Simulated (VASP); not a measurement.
## Ti: geometry relaxation (part 5 of 5)

Continued. System: Ti (P6₃/mmc, 2 atoms in the cell). Method: Kohn-Sham DFT of a periodic cell, PBE, VASP PAW PBE potentials, recommended, no spin polarisation (VASP 6.6.1); cutoff 200 eV, 18×18×10 k-mesh, Gaussian smearing of 0.1 eV. The structure derives from an entry of the Crystallography Open Database.

Geometry of the input (Å; fractional positions):
```
2.8028  -0.0000  0.0000
-1.4014  2.4273  0.0000
-0.0000  0.0000  4.4288
Ti 0.3333  0.6667  0.2500
Ti 0.6667  0.3333  0.7500
```

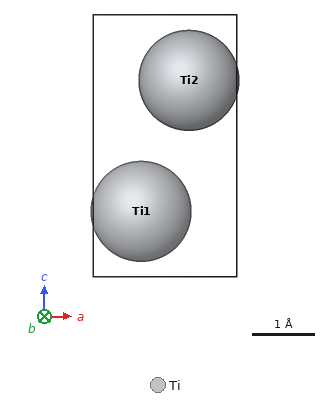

Fig. 1: The geometry at step 10, counting from 0 (spheres-only view of the cell of the calculation, along the b axis; atoms are numbered from 1 in the order of the input).

**Trajectory as extended XYZ, continued**
```
2
Lattice="2.7159 0.0000 0.0000 -1.3580 2.3521 0.0000 0.0000 0.0000 4.2916" Properties=species:S:1:pos:R:3:forces:R:3 step=9 energy=-15.09298
Ti    0.0000    1.5680    1.0729    0.0000   0.0000   0.0000
Ti    1.3580    0.7840    3.2187    0.0000   0.0000   0.0000
2
Lattice="2.7158 0.0000 0.0000 -1.3579 2.3520 0.0000 0.0000 0.0000 4.2914" Properties=species:S:1:pos:R:3:forces:R:3 step=10 energy=-15.09298
Ti    0.0000    1.5680    1.0728    0.0000   0.0000   0.0000
Ti    1.3579    0.7840    3.2185    0.0000   0.0000   0.0000
```

**Summary**

| quantity | value |
| --- | --- |
| outcome | converged |
| space group (tolerance 0.01 Å) | P6₃/mmc (194) |
| electrons treated | 24 |
| free energy | −15.0930 eV |
| Fermi energy | 11.130 eV |
| gap on the k-point mesh | none (metallic) |
| pressure | 0.00 GPa |
| final volume | 27.41 Å³ |
| largest force (length of the vector) at the end | under 0.001 eV/Å |
| final cell | a = 2.716 Å, b = 2.716 Å, c = 4.291 Å, α = 90.00°, β = 90.00°, γ = 120.00° |
| wall time | 13 min |
| peak memory | 0.18 GiB |

**Remarks**

The volume changed by more than 5 % on the plane waves of the start, so the result carries a basis error; a second relaxation from the end is advised.

Hardware used: one MPI rank of Intel Xeon Platinum 8259CL (Skylake/Cascade Lake). The host was shared with other jobs.

Refining the calculation:

There is a fault in the input of the VASP run above. ENCUT = 200 eV lies below the default cutoff (ENMAX) of the Ti_sv potential. An incomplete basis shows most in the stress, where it acts as a false pressure (Pulay stress), and so also in a relaxed cell. The usual choice for stresses is about 1.3 times the largest ENMAX.

So the calculation was run again with this line in the INCAR, all else as before:

```
ENCUT = 360
```

|  | first run | second run |
| --- | --- | --- |
| relaxed volume per atom (Å³) | 13.71 | 17.28 |
| relaxed length of the first cell vector (Å) | 2.716 | 2.932 |
| relaxed length of the third cell vector (Å) | 4.291 | 4.644 |

With the change the relaxed volume per atom grows by 3.57 Å³ (26 %). As far as this setting goes, the second run's values are the better ones. But the second run ends far from its input cell, whose plane waves it kept, so it should be relaxed again from there. The other settings and the input cell are as before, and weren't tested.

Both runs used VASP 6.6.1, the later one in a build with local bug fixes that don't change this comparison. The second took 12 min on one core of an Intel Xeon 6975P-C, on a shared host.

The run was launched with:

```sh
cat potpaw_PBE.64/Ti_sv/POTCAR > POTCAR
mpirun -np 1 vasp_std > vasp.out
```
